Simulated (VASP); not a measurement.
# Run report: GaN, geometry relaxation (part 3 of 3)

Continued. System: GaN (P6₃mc, 4 atoms in the cell). Method: Kohn-Sham DFT of a periodic cell, LDA, VASP PAW LDA potentials, recommended, no spin polarisation (VASP 6.6.1); cutoff 350 eV, 6×6×4 k-mesh, Gaussian smearing of 0.02 eV. The structure derives from an entry of the Crystallography Open Database.

Geometry of the input (Å; fractional positions):
```
3.1800  0.0000  0.0000
-1.5900  2.7540  0.0000
0.0000  0.0000  5.1660
Ga 0.3333  0.6667  0.0000
Ga 0.6667  0.3333  0.5000
N  0.3333  0.6667  0.3750
N  0.6667  0.3333  0.8750
```

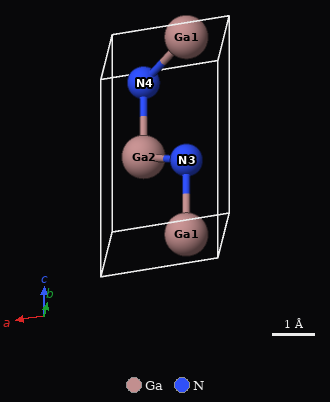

Figure 1. The geometry at step 6, counting from 0 (ball-and-stick view of the cell of the calculation, seen at an oblique angle; atoms are numbered from 1 in the order of the input).

Parts of OUTCAR, continued
```
--------------------------------------- Ionic step       11  -------------------------------------------

 number of electron      35.9999968 magnetization

------------------------ aborting loop because EDIFF is reached ----------------------------------------

  FORCE on cell =-STRESS in cart. coord.  units (eV):
  Direction    XX          YY          ZZ          XY          YZ          ZX
  --------------------------------------------------------------------------------------
  -------------------------------------------------------------------------------------
  Total        0.0175406      0.0175406     -0.0119049      0.0000000      0.0000000      0.0000000
  in kB        0.6550593      0.6550593     -0.4445904      0.0000000      0.0000000      0.0000000
  external PRESSURE =       0.2885094 kB  Pullay stress =       0.0000000 kB

 VOLUME and BASIS-vectors are now :
 -----------------------------------------------------------------------------
  energy-cutoff  :      350.00
  volume of cell :       42.90
      direct lattice vectors                 reciprocal lattice vectors
     3.120532856 -0.000000000  0.000000000     0.320458090  0.185016565 -0.000000000
    -1.560266428  2.702460723 -0.000000000     0.000000000  0.370033130 -0.000000000
     0.000000000  0.000000000  5.087295607    -0.000000000  0.000000000  0.196568094

 POSITION                                       TOTAL-FORCE (eV/Angst)
 -----------------------------------------------------------------------------------
     -0.00000      1.80164      5.08402        -0.000000      0.000000     -0.000343
      1.56027      0.90082      2.54037         0.000000     -0.000000     -0.000343
     -0.00000      1.80164      1.91101         0.000000     -0.000000      0.000343
      1.56027      0.90082      4.45466        -0.000000      0.000000      0.000343
 -----------------------------------------------------------------------------------
    total drift:                               -0.000011      0.000005     -0.000265

  FREE ENERGIE OF THE ION-ELECTRON SYSTEM (eV)
  ---------------------------------------------------
  free  energy   TOTEN  =       -27.9759193355 eV

  energy  without entropy=      -27.9759193355  energy(sigma->0) =      -27.97591934

--------------------------------------- Ionic step       12  -------------------------------------------

 number of electron      35.9999969 magnetization

 Free energy of the ion-electron system (eV)
  ---------------------------------------------------
  ext. energy  EPLUGINS =         0.00000000
  ---------------------------------------------------
  free energy    TOTEN  =       -27.97592312 eV

  energy without entropy =      -27.97592312  energy(sigma->0) =      -27.97592312

 E-fermi :   5.9244     XC(G=0): -12.4613

 val. band max:        5.7895761222   @ k =   0.0000   0.0000   0.0000
 cond. band min:       8.1126309386   @ k =   0.0000   0.0000   0.0000
 fundamental gap:      2.3230548164
 Fermi energy:         5.9244091485

 k-point     1 :       0.0000    0.0000    0.0000
  band No.  band energies     occupation
      1     -10.6457      2.00000
      2      -9.5525      2.00000
      3      -7.8276      2.00000
      4      -7.8088      2.00000
      5      -7.8088      2.00000
      6      -7.7350      2.00000
      7      -7.7350      2.00000
      8      -7.5018      2.00000
      9      -7.5018      2.00000
     10      -7.3842      2.00000
     11      -7.3842      2.00000
     12      -6.0432      2.00000
     13      -1.7883      2.00000
     14       4.6571      2.00000
     15       4.6571      2.00000
     16       5.7426      2.00000
     17       5.7896      2.00000
     18       5.7896      2.00000
     19       8.1126      0.00000
     20      10.3568      0.00000
     21      15.1832      0.00000
     22      15.8612      0.00000

 k-point     2 :       0.1667   -0.0000    0.0000
  band No.  band energies     occupation
      1     -10.3515      2.00000
      2      -9.4781      2.00000
      3      -7.7922      2.00000
      4      -7.7670      2.00000
      5      -7.7309      2.00000
      6      -7.6884      2.00000
      7      -7.6733      2.00000
      8      -7.5291      2.00000
      9      -7.5008      2.00000
     10      -7.4325      2.00000
     11      -7.3770      2.00000
     12      -5.8341      2.00000
     13      -1.3662      2.00000
     14       2.8925      2.00000
     15       4.0843      2.00000
     16       4.1085      2.00000
     17       5.4260      2.00000
     18       5.5300      2.00000
     19       9.5561      0.00000
     20      11.6445      0.00000
     21      14.0628      0.00000
     22      14.8689      0.00000

 k-point     3 :       0.3333    0.0000    0.0000
  band No.  band energies     occupation
      1      -9.7910      2.00000
      2      -9.3777      2.00000
      3      -7.7500      2.00000
      4      -7.7234      2.00000
      5      -7.6338      2.00000
      6      -7.5529      2.00000
      7      -7.5520      2.00000
      8      -7.5149      2.00000
      9      -7.4475      2.00000
     10      -7.3632      2.00000
     11      -7.1257      2.00000
     12      -5.4104      2.00000
     13      -0.5208      2.00000
     14       0.5068      2.00000
     15       1.7462      2.00000
     16       3.1941      2.00000
     17       4.3972      2.00000
     18       4.9703      2.00000
     19      10.8540      0.00000
     20      11.7659      0.00000
     21      12.5335      0.00000
     22      14.5107      0.00000

 k-point     4 :       0.5000    0.0000    0.0000
  band No.  band energies     occupation
      1      -9.5654      2.00000
      2      -9.3507      2.00000
      3      -7.7577      2.00000
      4      -7.7207      2.00000
      5      -7.6072      2.00000
      6      -7.5604      2.00000
      7      -7.4973      2.00000
      8      -7.4860      2.00000
      9      -7.3938      2.00000
     10      -7.3518      2.00000
     11      -6.1634      2.00000
     12      -5.5973      2.00000
     13      -1.0455      2.00000
     14       0.2177      2.00000
     15       1.2398      2.00000
     16       2.7956      2.00000
     17       3.3540      2.00000
     18       4.7047      2.00000
     19      10.8697      0.00000
     20      11.5885      0.00000
     21      11.9083      0.00000
     22      14.7810      0.00000

 k-point     5 :       0.1667    0.1667    0.0000
  band No.  band energies     occupation
      1      -9.9208      2.00000
      2      -9.3971      2.00000
      3      -7.7543      2.00000
      4      -7.7234      2.00000
      5      -7.6457      2.00000
      6      -7.6225      2.00000
      7      -7.5536      2.00000
      8      -7.4829      2.00000
      9      -7.4662      2.00000
     10      -7.4350      2.00000
     11      -7.2874      2.00000
     12      -5.4925      2.00000
     13      -0.6502      2.00000
     14       1.4260      2.00000
     15       1.9795      2.00000
     16       3.2304      2.00000
     17       4.6766      2.00000
     18       4.8056      2.00000
     19      11.0530      0.00000
     20      12.8926      0.00000
     21      13.2034      0.00000
     22      13.5816      0.00000

 [... the levels of 15 k-points are left out ...]

 k-point    21 :       0.3333    0.3333    0.5000
  band No.  band energies     occupation
      1      -9.3457      2.00000
      2      -9.3457      2.00000
      3      -7.6708      2.00000
      4      -7.6708      2.00000
      5      -7.6492      2.00000
      6      -7.6492      2.00000
      7      -7.4805      2.00000
      8      -7.4805      2.00000
      9      -7.4506      2.00000
     10      -7.4506      2.00000
     11      -5.5284      2.00000
     12      -5.5284      2.00000
     13      -0.7411      2.00000
     14      -0.7411      2.00000
     15       1.2045      2.00000
     16       1.2045      2.00000
     17       4.1735      2.00000
     18       4.1735      2.00000
     19      12.4585      0.00000
     20      12.4585      0.00000
     21      13.1281      0.00000
     22      13.1281      0.00000

------------------------ aborting loop because EDIFF is reached ----------------------------------------

  FORCE on cell =-STRESS in cart. coord.  units (eV):
  Direction    XX          YY          ZZ          XY          YZ          ZX
  --------------------------------------------------------------------------------------
  -------------------------------------------------------------------------------------
  Total        0.0015682      0.0015682      0.0021490      0.0000000     -0.0000000      0.0000000
  in kB        0.0585600      0.0585600      0.0802470      0.0000000     -0.0000000      0.0000000
  external PRESSURE =       0.0657890 kB  Pullay stress =       0.0000000 kB

 VOLUME and BASIS-vectors are now :
 -----------------------------------------------------------------------------
  energy-cutoff  :      350.00
  volume of cell :       42.91
      direct lattice vectors                 reciprocal lattice vectors
     3.120984764 -0.000000000  0.000000000     0.320411689  0.184989775 -0.000000000
    -1.560492382  2.702852086 -0.000000000     0.000000000  0.369979551 -0.000000000
     0.000000000  0.000000000  5.086398273    -0.000000000 -0.000000000  0.196602772

 POSITION                                       TOTAL-FORCE (eV/Angst)
 -----------------------------------------------------------------------------------
     -0.00000      1.80190      5.08295         0.000000     -0.000000     -0.000117
      1.56049      0.90095      2.53976         0.000000      0.000000     -0.000117
     -0.00000      1.80190      1.91084        -0.000000      0.000000      0.000117
      1.56049      0.90095      4.45404         0.000000     -0.000000      0.000117
 -----------------------------------------------------------------------------------
    total drift:                               -0.000011      0.000005      0.000713

  FREE ENERGIE OF THE ION-ELECTRON SYSTEM (eV)
  ---------------------------------------------------
  free  energy   TOTEN  =       -27.9759231226 eV

  energy  without entropy=      -27.9759231226  energy(sigma->0) =      -27.97592312

 reached required accuracy - stopping structural energy minimisation
```

CONTCAR
```
GaN
   1.00000000000000
     3.1209847636944090   -0.0000000000000000    0.0000000000000000
    -1.5604923818472045    2.7028520863738112   -0.0000000000000000
     0.0000000000000000    0.0000000000000000    5.0863982729810422
  Ga              N
     2     2
Direct
     0.3333333300000021    0.6666666699999979    0.9993229829161516
     0.6666666699999979    0.3333333300000021    0.4993229829161517
     0.3333333300000021    0.6666666699999979    0.3756770170838483
     0.6666666699999979    0.3333333300000021    0.8756770170838484

  0.00000000E+00  0.00000000E+00  0.00000000E+00
  0.00000000E+00  0.00000000E+00  0.00000000E+00
  0.00000000E+00  0.00000000E+00  0.00000000E+00
  0.00000000E+00  0.00000000E+00  0.00000000E+00
```

Trajectory as extended XYZ (Å, eV, eV/Å), 12 frames, from step=0 to step=11
```
4
Lattice="3.1800 0.0000 0.0000 -1.5900 2.7540 0.0000 0.0000 0.0000 5.1660" Properties=species:S:1:pos:R:3:forces:R:3 step=0 energy=-27.87973
Ga    0.0000    1.8360    0.0000    0.0000   0.0000  -0.1280
Ga    1.5900    0.9180    2.5830    0.0000   0.0000  -0.1280
N     0.0000    1.8360    1.9372    0.0000   0.0000   0.1280
N     1.5900    0.9180    4.5202    0.0000   0.0000   0.1280
4
Lattice="3.0373 0.0000 0.0000 -1.5186 2.6303 0.0000 0.0000 0.0000 4.9722" Properties=species:S:1:pos:R:3:forces:R:3 step=1 energy=-27.75760
Ga    0.0000    1.7536    4.9663    0.0000   0.0000   0.1934
Ga    1.5186    0.8768    2.4802    0.0000   0.0000   0.1934
N     0.0000    1.7536    1.8705    0.0000   0.0000  -0.1934
N     1.5186    0.8768    4.3567    0.0000   0.0000  -0.1934
4
Lattice="3.1221 0.0000 0.0000 -1.5611 2.7038 0.0000 0.0000 0.0000 5.0875" Properties=species:S:1:pos:R:3:forces:R:3 step=2 energy=-27.97581
Ga    0.0000    1.8026    5.0851    0.0000   0.0000  -0.0336
Ga    1.5611    0.9013    2.5414    0.0000   0.0000  -0.0336
N     0.0000    1.8026    1.9101    0.0000   0.0000   0.0336
N     1.5611    0.9013    4.4538    0.0000   0.0000   0.0336
4
Lattice="3.1210 0.0000 0.0000 -1.5605 2.7028 0.0000 0.0000 0.0000 5.0859" Properties=species:S:1:pos:R:3:forces:R:3 step=3 energy=-27.97585
Ga    0.0000    1.8019    5.0835    0.0000   0.0000  -0.0312
Ga    1.5605    0.9009    2.5406    0.0000   0.0000  -0.0312
N     0.0000    1.8019    1.9096    0.0000   0.0000   0.0312
N     1.5605    0.9009    4.4525    0.0000   0.0000   0.0312
4
Lattice="3.1198 0.0000 0.0000 -1.5599 2.7018 0.0000 0.0000 0.0000 5.0843" Properties=species:S:1:pos:R:3:forces:R:3 step=4 energy=-27.97582
Ga    0.0000    1.8012    5.0819    0.0000   0.0000  -0.0287
Ga    1.5599    0.9006    2.5397    0.0000   0.0000  -0.0287
N     0.0000    1.8012    1.9090    0.0000   0.0000   0.0287
N     1.5599    0.9006    4.4512    0.0000   0.0000   0.0287
4
Lattice="3.1216 0.0000 -0.0000 -1.5608 2.7033 0.0000 0.0000 0.0000 5.0919" Properties=species:S:1:pos:R:3:forces:R:3 step=5 energy=-27.97580
Ga    0.0000    1.8022    5.0883    0.0000   0.0000   0.0176
Ga    1.5608    0.9011    2.5423    0.0000   0.0000   0.0176
N     0.0000    1.8022    1.9131    0.0000   0.0000  -0.0176
N     1.5608    0.9011    4.4591    0.0000   0.0000  -0.0176
4
Lattice="3.1207 0.0000 -0.0000 -1.5603 2.7026 0.0000 0.0000 0.0000 5.0880" Properties=species:S:1:pos:R:3:forces:R:3 step=6 energy=-27.97591
Ga    0.0000    1.8017    5.0850    0.0000   0.0000  -0.0060
Ga    1.5603    0.9009    2.5410    0.0000   0.0000  -0.0060
N     0.0000    1.8017    1.9110    0.0000   0.0000   0.0060
N     1.5603    0.9009    4.4550    0.0000   0.0000   0.0060
4
Lattice="3.1206 0.0000 -0.0000 -1.5603 2.7025 0.0000 0.0000 0.0000 5.0878" Properties=species:S:1:pos:R:3:forces:R:3 step=7 energy=-27.97591
Ga    0.0000    1.8017    5.0848    0.0000   0.0000  -0.0073
Ga    1.5603    0.9008    2.5409    0.0000   0.0000  -0.0073
N     0.0000    1.8017    1.9109    0.0000   0.0000   0.0073
N     1.5603    0.9008    4.4548    0.0000   0.0000   0.0073
4
Lattice="3.1206 0.0000 -0.0000 -1.5603 2.7025 0.0000 0.0000 0.0000 5.0879" Properties=species:S:1:pos:R:3:forces:R:3 step=8 energy=-27.97591
Ga    0.0000    1.8017    5.0849    0.0000   0.0000  -0.0064
Ga    1.5603    0.9008    2.5409    0.0000   0.0000  -0.0064
N     0.0000    1.8017    1.9110    0.0000   0.0000   0.0064
N     1.5603    0.9008    4.4549    0.0000   0.0000   0.0064
4
Lattice="3.1205 -0.0000 0.0000 -1.5603 2.7024 -0.0000 0.0000 0.0000 5.0872" Properties=species:S:1:pos:R:3:forces:R:3 step=9 energy=-27.97592
Ga    0.0000    1.8016    5.0838    0.0000   0.0000   0.0011
Ga    1.5603    0.9008    2.5403    0.0000   0.0000   0.0011
N     0.0000    1.8016    1.9110    0.0000   0.0000  -0.0011
N     1.5603    0.9008    4.4546    0.0000   0.0000  -0.0011
4
Lattice="3.1205 -0.0000 0.0000 -1.5603 2.7025 -0.0000 0.0000 0.0000 5.0873" Properties=species:S:1:pos:R:3:forces:R:3 step=10 energy=-27.97592
Ga    0.0000    1.8016    5.0840    0.0000   0.0000  -0.0003
Ga    1.5603    0.9008    2.5404    0.0000   0.0000  -0.0003
N     0.0000    1.8016    1.9110    0.0000   0.0000   0.0003
N     1.5603    0.9008    4.4547    0.0000   0.0000   0.0003
4
Lattice="3.1210 -0.0000 0.0000 -1.5605 2.7029 -0.0000 0.0000 0.0000 5.0864" Properties=species:S:1:pos:R:3:forces:R:3 step=11 energy=-27.97592
Ga    0.0000    1.8019    5.0830    0.0000   0.0000  -0.0001
Ga    1.5605    0.9010    2.5398    0.0000   0.0000  -0.0001
N     0.0000    1.8019    1.9108    0.0000   0.0000   0.0001
N     1.5605    0.9010    4.4540    0.0000   0.0000   0.0001
```

Results in brief

```tsv
quantity	value
outcome	converged
space group (tolerance 0.01 Å)	P6₃mc (186)
electrons treated	36
free energy	−27.9759 eV
Fermi energy	5.924 eV
gap on the k-point mesh	2.32 eV
pressure	0.01 GPa
final volume	42.91 Å³
largest force (length of the vector) at the end	under 0.001 eV/Å
final cell	a = 3.121 Å, b = 3.121 Å, c = 5.086 Å, α = 90.00°, β = 90.00°, γ = 120.00°
hardware	4 threads of Intel Xeon @ 2.50GHz (Skylake/Cascade Lake), 64 GiB of memory available, shared host
wall time	26 s (CPU time 98 s)
peak memory	0.13 GiB
```

The volume changed by more than 5 % on the plane waves of the start, so the result carries a basis error; a second relaxation from the end is advised.

A closer look at the VASP input:

A setting needs another look in the VASP run above. ENCUT = 350 eV lies below the default cutoff (ENMAX) of the N potential. An incomplete basis shows most in the stress, where it acts as a false pressure (Pulay stress), and so also in a relaxed cell. The usual choice for stresses is about 1.3 times the largest ENMAX.

The run was repeated with this line in the INCAR, all else as before:

```
ENCUT = 520
```

|  | first run | second run |
| --- | --- | --- |
| relaxed volume per atom (Å³) | 10.73 | 11.11 |
| relaxed length of the first cell vector (Å) | 3.121 | 3.158 |
| relaxed length of the third cell vector (Å) | 5.086 | 5.147 |
| gap on the k mesh (eV) | 2.32 | 2.11 |

With the change the relaxed volume per atom grows by 0.38 Å³ (3.5 %) and the gap falls by 0.21 eV. As far as this setting goes, the second run's values are the better ones. The other settings and the input cell are as before, and weren't tested.

Both runs used VASP 6.6.1, the later one in a build with local bug fixes that don't change this comparison. The second took 56 s on one core of an Intel Xeon 6975P-C, on a shared host.

The run was started with:

```sh
cat potpaw_LDA.64/Ga_d/POTCAR potpaw_LDA.64/N/POTCAR > POTCAR
mpirun -np 4 vasp_std > vasp.out
```
